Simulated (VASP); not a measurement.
## Run report: GaP, geometry relaxation (part 4 of 4)

The same run, continued: GaP (slab, 8 atoms in the cell); Kohn-Sham DFT of a periodic cell, PBE, VASP PAW PBE potentials, recommended, no spin polarisation (VASP 6.6.1); cutoff 240 eV, 9×6×1 k-mesh, Gaussian smearing of 0.05 eV. 

Geometry of the input (Å; fractional positions):
```
3.8928  0.0000  0.0000
0.0000  5.5053  0.0000
0.0000  0.0000  24.5564
Ga 0.0000  0.0000  0.3811
Ga 0.5000  0.5000  0.4604
Ga 0.0000  0.0000  0.5396
Ga 0.5000  0.5000  0.6189
P  0.5000  0.2500  0.3811
P  0.0000  0.7500  0.4604
P  0.5000  0.2500  0.5396
P  0.0000  0.7500  0.6189
```

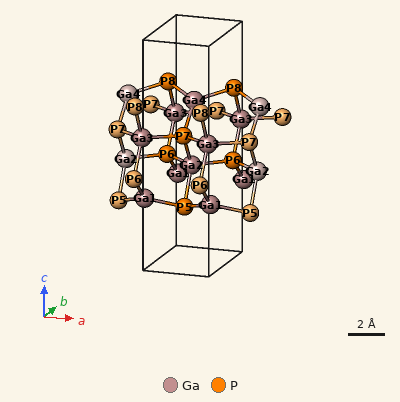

Fig. 1: The geometry at step 6, counting from 0 (ball-and-stick view of the cell of the calculation, with the vacuum cut short, seen slightly off an axis; neighbours outside the cell are drawn fainter; atoms are numbered from 1 in the order of the input).

Parts of OUTCAR, continued:
```
 k-point     4 :       0.3333    0.0000    0.0000
  band No.  band energies     occupation
      1     -17.0580      2.00000
      2     -17.0540      2.00000
      3     -16.9741      2.00000
      4     -16.9710      2.00000
      5     -16.9543      2.00000
      6     -16.9513      2.00000
      7     -16.9134      2.00000
      8     -16.9130      2.00000
      9     -16.8937      2.00000
     10     -16.8753      2.00000
     11     -16.8171      2.00000
     12     -16.8147      2.00000
     13     -16.7934      2.00000
     14     -16.7913      2.00000
     15     -16.7774      2.00000
     16     -16.7700      2.00000
     17     -16.7480      2.00000
     18     -16.7428      2.00000
     19     -16.7318      2.00000
     20     -16.7253      2.00000
     21     -13.2505      2.00000
     22     -12.2465      2.00000
     23     -11.5918      2.00000
     24     -11.4092      2.00000
     25      -8.4300      2.00000
     26      -8.1002      2.00000
     27      -7.2402      2.00000
     28      -6.2964      2.00000
     29      -5.9181      2.00000
     30      -5.1684      2.00000
     31      -4.7267      2.00000
     32      -4.6346      2.00000
     33      -3.9493      2.00000
     34      -3.8092      2.00000
     35      -3.3219      2.00000
     36      -2.9258      2.00000
     37      -0.7759      0.00000
     38      -0.2697      0.00000
     39       0.2553      0.00000
     40       0.7508      0.00000
     41       0.8646      0.00000
     42       1.0097      0.00000
     43       2.0598      0.00000

 k-point     5 :       0.4444    0.0000    0.0000
  band No.  band energies     occupation
      1     -17.0542      2.00000
      2     -17.0526      2.00000
      3     -16.9698      2.00000
      4     -16.9682      2.00000
      5     -16.9602      2.00000
      6     -16.9581      2.00000
      7     -16.9169      2.00000
      8     -16.9166      2.00000
      9     -16.8890      2.00000
     10     -16.8818      2.00000
     11     -16.8109      2.00000
     12     -16.8102      2.00000
     13     -16.7883      2.00000
     14     -16.7872      2.00000
     15     -16.7717      2.00000
     16     -16.7696      2.00000
     17     -16.7501      2.00000
     18     -16.7490      2.00000
     19     -16.7263      2.00000
     20     -16.7251      2.00000
     21     -12.6711      2.00000
     22     -12.1238      2.00000
     23     -11.6442      2.00000
     24     -11.3655      2.00000
     25      -8.3335      2.00000
     26      -8.0837      2.00000
     27      -7.9521      2.00000
     28      -7.3070      2.00000
     29      -5.6693      2.00000
     30      -5.2941      2.00000
     31      -4.5451      2.00000
     32      -4.4688      2.00000
     33      -4.1002      2.00000
     34      -3.9131      2.00000
     35      -3.2327      2.00000
     36      -3.0930      2.00000
     37      -1.0161      0.00000
     38      -0.7457      0.00000
     39      -0.0313      0.00000
     40       0.2620      0.00000
     41       0.9154      0.00000
     42       1.0105      0.00000
     43       1.9696      0.00000

 [... the levels of 14 k-points are left out ...]

 k-point    20 :       0.4444    0.5000    0.0000
  band No.  band energies     occupation
      1     -17.0474      2.00000
      2     -17.0474      2.00000
      3     -16.9708      2.00000
      4     -16.9708      2.00000
      5     -16.9632      2.00000
      6     -16.9632      2.00000
      7     -16.9155      2.00000
      8     -16.9155      2.00000
      9     -16.8972      2.00000
     10     -16.8972      2.00000
     11     -16.8195      2.00000
     12     -16.8195      2.00000
     13     -16.7901      2.00000
     14     -16.7901      2.00000
     15     -16.7806      2.00000
     16     -16.7806      2.00000
     17     -16.7474      2.00000
     18     -16.7474      2.00000
     19     -16.7318      2.00000
     20     -16.7318      2.00000
     21     -12.2357      2.00000
     22     -12.2357      2.00000
     23     -11.4468      2.00000
     24     -11.4468      2.00000
     25      -8.5740      2.00000
     26      -8.5740      2.00000
     27      -8.1361      2.00000
     28      -8.1361      2.00000
     29      -5.3473      2.00000
     30      -5.3473      2.00000
     31      -4.6574      2.00000
     32      -4.6574      2.00000
     33      -3.7261      2.00000
     34      -3.7261      2.00000
     35      -3.0569      2.00000
     36      -3.0569      2.00000
     37      -0.4356      0.00000
     38      -0.4356      0.00000
     39       1.0490      0.00000
     40       1.0490      0.00000
     41       1.6985      0.00000
     42       1.6985      0.00000
     43       2.5636      0.00000

------------------------ aborting loop because EDIFF is reached ----------------------------------------

 vacuum level on the upper side and lower side of the slab       (xc-potential included)        -0.227        -0.227

  FORCE on cell =-STRESS in cart. coord.  units (eV):
  Direction    XX          YY          ZZ          XY          YZ          ZX
  --------------------------------------------------------------------------------------
  -------------------------------------------------------------------------------------
  Total       -8.6159326     -7.1064752     -6.5798501      0.0000000      0.0000000      0.0000000
  in kB      -26.2303429    -21.6349511    -20.0316940      0.0000000      0.0000000      0.0000000
  external PRESSURE =     -22.6323293 kB  Pullay stress =       0.0000000 kB

 VOLUME and BASIS-vectors are now :
 -----------------------------------------------------------------------------
  energy-cutoff  :      240.00
  volume of cell :      526.27
      direct lattice vectors                 reciprocal lattice vectors
     3.892820830  0.000000000  0.000000000     0.256883130  0.000000000  0.000000000
     0.000000000  5.505280000  0.000000000     0.000000000  0.181643804  0.000000000
     0.000000000  0.000000000 24.556421430     0.000000000  0.000000000  0.040722546

 POSITION                                       TOTAL-FORCE (eV/Angst)
 -----------------------------------------------------------------------------------
      0.00000      0.25019      9.79218         0.000000      0.006868      0.004288
      1.94641      2.61922     11.19014         0.000000     -0.015100     -0.012780
      0.00000      5.37186     13.36628         0.000000     -0.015100      0.012780
      1.94641      3.00283     14.76424         0.000000      0.006868     -0.004288
      1.94641      1.38830      9.13680         0.000000     -0.002988     -0.000708
      0.00000      4.00021     11.34966         0.000000      0.011221     -0.011664
      1.94641      1.24757     13.20676         0.000000      0.011221      0.011664
      0.00000      4.14094     15.41962         0.000000     -0.002988      0.000708
 -----------------------------------------------------------------------------------
    total drift:                               -0.000000     -0.000518     -0.000073

  FREE ENERGIE OF THE ION-ELECTRON SYSTEM (eV)
  ---------------------------------------------------
  free  energy   TOTEN  =       -34.3587750755 eV

  energy  without entropy=      -34.3587750755  energy(sigma->0) =      -34.35877508

 reached required accuracy - stopping structural energy minimisation

 vacuum level on the upper side and lower side of the slab         2.836         2.836
```

CONTCAR:
```
GaP
   1.00000000000000
     3.8928208299999998    0.0000000000000000    0.0000000000000000
     0.0000000000000000    5.5052800000000000    0.0000000000000000
     0.0000000000000000    0.0000000000000000   24.5564214300000003
  Ga              P
     4     4
Direct
     0.0000000000000000    0.0454456480295755    0.3987626572822688
     0.5000000000000000    0.4757644160099439    0.4556909345149836
     0.0000000000000000    0.9757644160099438    0.5443090654850163
     0.5000000000000000    0.5454456480295756    0.6012373427177311
     0.5000000000000000    0.2521765267369130    0.3720739029820430
     0.0000000000000000    0.7266134092235674    0.4621869092086018
     0.5000000000000000    0.2266134092235675    0.5378130907913979
     0.0000000000000000    0.7521765267369132    0.6279260970179571

  0.00000000E+00  0.00000000E+00  0.00000000E+00
  0.00000000E+00  0.00000000E+00  0.00000000E+00
  0.00000000E+00  0.00000000E+00  0.00000000E+00
  0.00000000E+00  0.00000000E+00  0.00000000E+00
  0.00000000E+00  0.00000000E+00  0.00000000E+00
  0.00000000E+00  0.00000000E+00  0.00000000E+00
  0.00000000E+00  0.00000000E+00  0.00000000E+00
  0.00000000E+00  0.00000000E+00  0.00000000E+00
```

Trajectory as extended XYZ (Å, eV, eV/Å), 13 frames, from step=0 to step=12:
```
8
Lattice="3.8928 0.0000 0.0000 0.0000 5.5053 0.0000 0.0000 0.0000 24.5564" Properties=species:S:1:pos:R:3:forces:R:3 step=0 energy=-33.08575
Ga    0.0000    0.0000    9.3586    0.0000   1.0564   1.3406
Ga    1.9464    2.7526   11.3050    0.0000  -0.0653  -0.0424
Ga    0.0000    0.0000   13.2515    0.0000  -0.0653   0.0424
Ga    1.9464    2.7526   15.1978    0.0000   1.0564  -1.3406
P     1.9464    1.3763    9.3586    0.0000  -0.3232  -1.1573
P     0.0000    4.1290   11.3050    0.0000  -0.6679  -0.6039
P     1.9464    1.3763   13.2515    0.0000  -0.6679   0.6039
P     0.0000    4.1290   15.1978    0.0000  -0.3232   1.1573
8
Lattice="3.8928 0.0000 0.0000 0.0000 5.5053 0.0000 0.0000 0.0000 24.5564" Properties=species:S:1:pos:R:3:forces:R:3 step=1 energy=-33.50820
Ga    0.0000    0.0510    9.4233    0.0000   0.7978   1.0678
Ga    1.9464    2.7495   11.3029    0.0000  -0.4639  -0.1319
Ga    0.0000    5.5021   13.2535    0.0000  -0.4639   0.1319
Ga    1.9464    2.8036   15.1332    0.0000   0.7978  -1.0678
P     1.9464    1.3607    9.3028    0.0000   0.0365  -0.7913
P     0.0000    4.0967   11.2758    0.0000  -0.3703  -0.1723
P     1.9464    1.3441   13.2806    0.0000  -0.3703   0.1723
P     0.0000    4.1134   15.2537    0.0000   0.0365   0.7913
8
Lattice="3.8928 0.0000 0.0000 0.0000 5.5053 0.0000 0.0000 0.0000 24.5564" Properties=species:S:1:pos:R:3:forces:R:3 step=2 energy=-33.89248
Ga    0.0000    0.1539    9.5538    0.0000   0.2335   0.5159
Ga    1.9464    2.7431   11.2988    0.0000  -1.1000  -0.3047
Ga    0.0000    5.4958   13.2576    0.0000  -1.1000   0.3047
Ga    1.9464    2.9065   15.0026    0.0000   0.2335  -0.5159
P     1.9464    1.3293    9.1900    0.0000   0.6173  -0.1200
P     0.0000    4.0317   11.2170    0.0000   0.2492   0.5605
P     1.9464    1.2790   13.3394    0.0000   0.2492  -0.5605
P     0.0000    4.0819   15.3664    0.0000   0.6173   0.1200
8
Lattice="3.8928 0.0000 0.0000 0.0000 5.5053 0.0000 0.0000 0.0000 24.5564" Properties=species:S:1:pos:R:3:forces:R:3 step=3 energy=-34.16645
Ga    0.0000    0.1965    9.6228    0.0000   0.1940   0.3129
Ga    1.9464    2.6670   11.2771    0.0000  -0.4833  -0.3245
Ga    0.0000    5.4196   13.2793    0.0000  -0.4833   0.3245
Ga    1.9464    2.9491   14.9336    0.0000   0.1940  -0.3129
P     1.9464    1.3629    9.1526    0.0000   0.4142   0.0024
P     0.0000    4.0316   11.2397    0.0000  -0.1250   0.4774
P     1.9464    1.2790   13.3168    0.0000  -0.1250  -0.4774
P     0.0000    4.1155   15.4039    0.0000   0.4142  -0.0024
8
Lattice="3.8928 0.0000 0.0000 0.0000 5.5053 0.0000 0.0000 0.0000 24.5564" Properties=species:S:1:pos:R:3:forces:R:3 step=4 energy=-34.28356
Ga    0.0000    0.2445    9.7006    0.0000   0.1614   0.0199
Ga    1.9464    2.5810   11.2526    0.0000   0.2198  -0.3031
Ga    0.0000    5.3337   13.3038    0.0000   0.2198   0.3031
Ga    1.9464    2.9972   14.8558    0.0000   0.1614  -0.0199
P     1.9464    1.4008    9.1103    0.0000   0.1287   0.1618
P     0.0000    4.0316   11.2652    0.0000  -0.5099   0.3375
P     1.9464    1.2789   13.2912    0.0000  -0.5099  -0.3375
P     0.0000    4.1534   15.4462    0.0000   0.1287  -0.1618
8
Lattice="3.8928 0.0000 0.0000 0.0000 5.5053 0.0000 0.0000 0.0000 24.5564" Properties=species:S:1:pos:R:3:forces:R:3 step=5 energy=-34.32996
Ga    0.0000    0.2702    9.7221    0.0000  -0.1912   0.2032
Ga    1.9464    2.5774   11.2212    0.0000   0.1319  -0.0244
Ga    0.0000    5.3300   13.3352    0.0000   0.1319   0.0244
Ga    1.9464    3.0229   14.8343    0.0000  -0.1912  -0.2032
P     1.9464    1.4211    9.1129    0.0000  -0.0204   0.0112
P     0.0000    3.9892   11.2997    0.0000   0.0797   0.0525
P     1.9464    1.2366   13.2567    0.0000   0.0797  -0.0525
P     0.0000    4.1738   15.4435    0.0000  -0.0204  -0.0112
8
Lattice="3.8928 0.0000 0.0000 0.0000 5.5053 0.0000 0.0000 0.0000 24.5564" Properties=species:S:1:pos:R:3:forces:R:3 step=6 energy=-34.33006
Ga    0.0000    0.2691    9.7211    0.0000  -0.1742   0.1991
Ga    1.9464    2.5775   11.2226    0.0000   0.1338  -0.0401
Ga    0.0000    5.3302   13.3338    0.0000   0.1338   0.0401
Ga    1.9464    3.0217   14.8353    0.0000  -0.1742  -0.1991
P     1.9464    1.4202    9.1128    0.0000  -0.0140   0.0191
P     0.0000    3.9911   11.2982    0.0000   0.0544   0.0634
P     1.9464    1.2385   13.2582    0.0000   0.0544  -0.0634
P     0.0000    4.1729   15.4436    0.0000  -0.0140  -0.0191
8
Lattice="3.8928 0.0000 0.0000 0.0000 5.5053 0.0000 0.0000 0.0000 24.5564" Properties=species:S:1:pos:R:3:forces:R:3 step=7 energy=-34.34155
Ga    0.0000    0.2584    9.7406    0.0000  -0.0213   0.0849
Ga    1.9464    2.5880   11.2148    0.0000   0.0590  -0.0310
Ga    0.0000    5.3407   13.3416    0.0000   0.0590   0.0310
Ga    1.9464    3.0111   14.8158    0.0000  -0.0213  -0.0849
P     1.9464    1.4220    9.1147    0.0000  -0.1164   0.0702
P     0.0000    3.9895   11.3084    0.0000   0.0788   0.0909
P     1.9464    1.2369   13.2480    0.0000   0.0788  -0.0909
P     0.0000    4.1746   15.4417    0.0000  -0.1164  -0.0702
8
Lattice="3.8928 0.0000 0.0000 0.0000 5.5053 0.0000 0.0000 0.0000 24.5564" Properties=species:S:1:pos:R:3:forces:R:3 step=8 energy=-34.34422
Ga    0.0000    0.2503    9.7554    0.0000   0.0982  -0.0040
Ga    1.9464    2.5960   11.2088    0.0000   0.0015  -0.0254
Ga    0.0000    5.3486   13.3476    0.0000   0.0015   0.0254
Ga    1.9464    3.0030   14.8010    0.0000   0.0982   0.0040
P     1.9464    1.4233    9.1162    0.0000  -0.1938   0.1093
P     0.0000    3.9883   11.3161    0.0000   0.0940   0.1140
P     1.9464    1.2356   13.2403    0.0000   0.0940  -0.1140
P     0.0000    4.1760   15.4402    0.0000  -0.1938  -0.1093
8
Lattice="3.8928 0.0000 0.0000 0.0000 5.5053 0.0000 0.0000 0.0000 24.5564" Properties=species:S:1:pos:R:3:forces:R:3 step=9 energy=-34.35306
Ga    0.0000    0.2496    9.7685    0.0000   0.0645   0.0103
Ga    1.9464    2.6033   11.2018    0.0000   0.0192  -0.0154
Ga    0.0000    5.3559   13.3547    0.0000   0.0192   0.0154
Ga    1.9464    3.0023   14.7879    0.0000   0.0645  -0.0103
P     1.9464    1.4115    9.1249    0.0000  -0.1325   0.0539
P     0.0000    3.9935   11.3308    0.0000   0.0488   0.0443
P     1.9464    1.2409   13.2256    0.0000   0.0488  -0.0443
P     0.0000    4.1641   15.4315    0.0000  -0.1325  -0.0539
8
Lattice="3.8928 0.0000 0.0000 0.0000 5.5053 0.0000 0.0000 0.0000 24.5564" Properties=species:S:1:pos:R:3:forces:R:3 step=10 energy=-34.35778
Ga    0.0000    0.2488    9.7846    0.0000   0.0260   0.0248
Ga    1.9464    2.6123   11.1930    0.0000   0.0420  -0.0031
Ga    0.0000    5.3649   13.3634    0.0000   0.0420   0.0031
Ga    1.9464    3.0014   14.7718    0.0000   0.0260  -0.0248
P     1.9464    1.3969    9.1356    0.0000  -0.0579  -0.0145
P     0.0000    3.9999   11.3489    0.0000  -0.0101  -0.0428
P     1.9464    1.2473   13.2075    0.0000  -0.0101   0.0428
P     0.0000    4.1496   15.4208    0.0000  -0.0579   0.0145
8
Lattice="3.8928 0.0000 0.0000 0.0000 5.5053 0.0000 0.0000 0.0000 24.5564" Properties=species:S:1:pos:R:3:forces:R:3 step=11 energy=-34.35790
Ga    0.0000    0.2487    9.7876    0.0000   0.0190   0.0266
Ga    1.9464    2.6139   11.1914    0.0000   0.0462  -0.0006
Ga    0.0000    5.3666   13.3650    0.0000   0.0462   0.0006
Ga    1.9464    3.0013   14.7688    0.0000   0.0190  -0.0266
P     1.9464    1.3942    9.1376    0.0000  -0.0442  -0.0270
P     0.0000    4.0011   11.3522    0.0000  -0.0210  -0.0589
P     1.9464    1.2485   13.2042    0.0000  -0.0210   0.0589
P     0.0000    4.1469   15.4188    0.0000  -0.0442   0.0270
8
Lattice="3.8928 0.0000 0.0000 0.0000 5.5053 0.0000 0.0000 0.0000 24.5564" Properties=species:S:1:pos:R:3:forces:R:3 step=12 energy=-34.35878
Ga    0.0000    0.2502    9.7922    0.0000   0.0069   0.0043
Ga    1.9464    2.6192   11.1901    0.0000  -0.0151  -0.0128
Ga    0.0000    5.3719   13.3663    0.0000  -0.0151   0.0128
Ga    1.9464    3.0028   14.7642    0.0000   0.0069  -0.0043
P     1.9464    1.3883    9.1368    0.0000  -0.0030  -0.0007
P     0.0000    4.0002   11.3497    0.0000   0.0112  -0.0117
P     1.9464    1.2476   13.2068    0.0000   0.0112   0.0117
P     0.0000    4.1409   15.4196    0.0000  -0.0030   0.0007
```

Summary:

```csv
quantity,value
outcome,converged
electrons treated,72
free energy,−34.3588 eV
Fermi energy,−2.069 eV
gap on the k-point mesh,1.31 eV
final volume,526.27 Å³
largest force (length of the vector) at the end,0.020 eV/Å
wall time,19 min (CPU time 38 min)
peak memory,0.31 GiB
```

Hardware: 2 MPI ranks of Intel Xeon Platinum 8259CL (Skylake/Cascade Lake). The host was shared with other jobs.

Checking the settings:

A setting needs another look in the VASP run above. ENCUT = 240 eV lies below the default cutoff (ENMAX) of the Ga_d potential. An incomplete basis shows most in the stress, where it acts as a false pressure (Pulay stress), and so also in a relaxed cell. The usual choice for stresses is about 1.3 times the largest ENMAX.

The run was repeated with this line in the INCAR, all else as before:

```
ENCUT = 380
```

|  | first run | second run |
| --- | --- | --- |
| pressure (GPa) | -2.26 | -0.36 |
| gap on the k mesh (eV) | 1.31 | 1.30 |

With the change the pressure rises by 1.90 GPa. As far as this setting goes, the second run's values are the better ones. The other settings and the input cell are as before, and weren't tested.

Both runs used VASP 6.6.1, the later one in a build with local bug fixes that don't change this comparison. The second took 99 min on one core of an Intel Xeon Platinum 8375C, on a shared host.

The run was launched with:

```sh
cat potpaw_PBE.64/Ga_d/POTCAR potpaw_PBE.64/P/POTCAR > POTCAR
mpirun -np 2 vasp_std > vasp.out
```
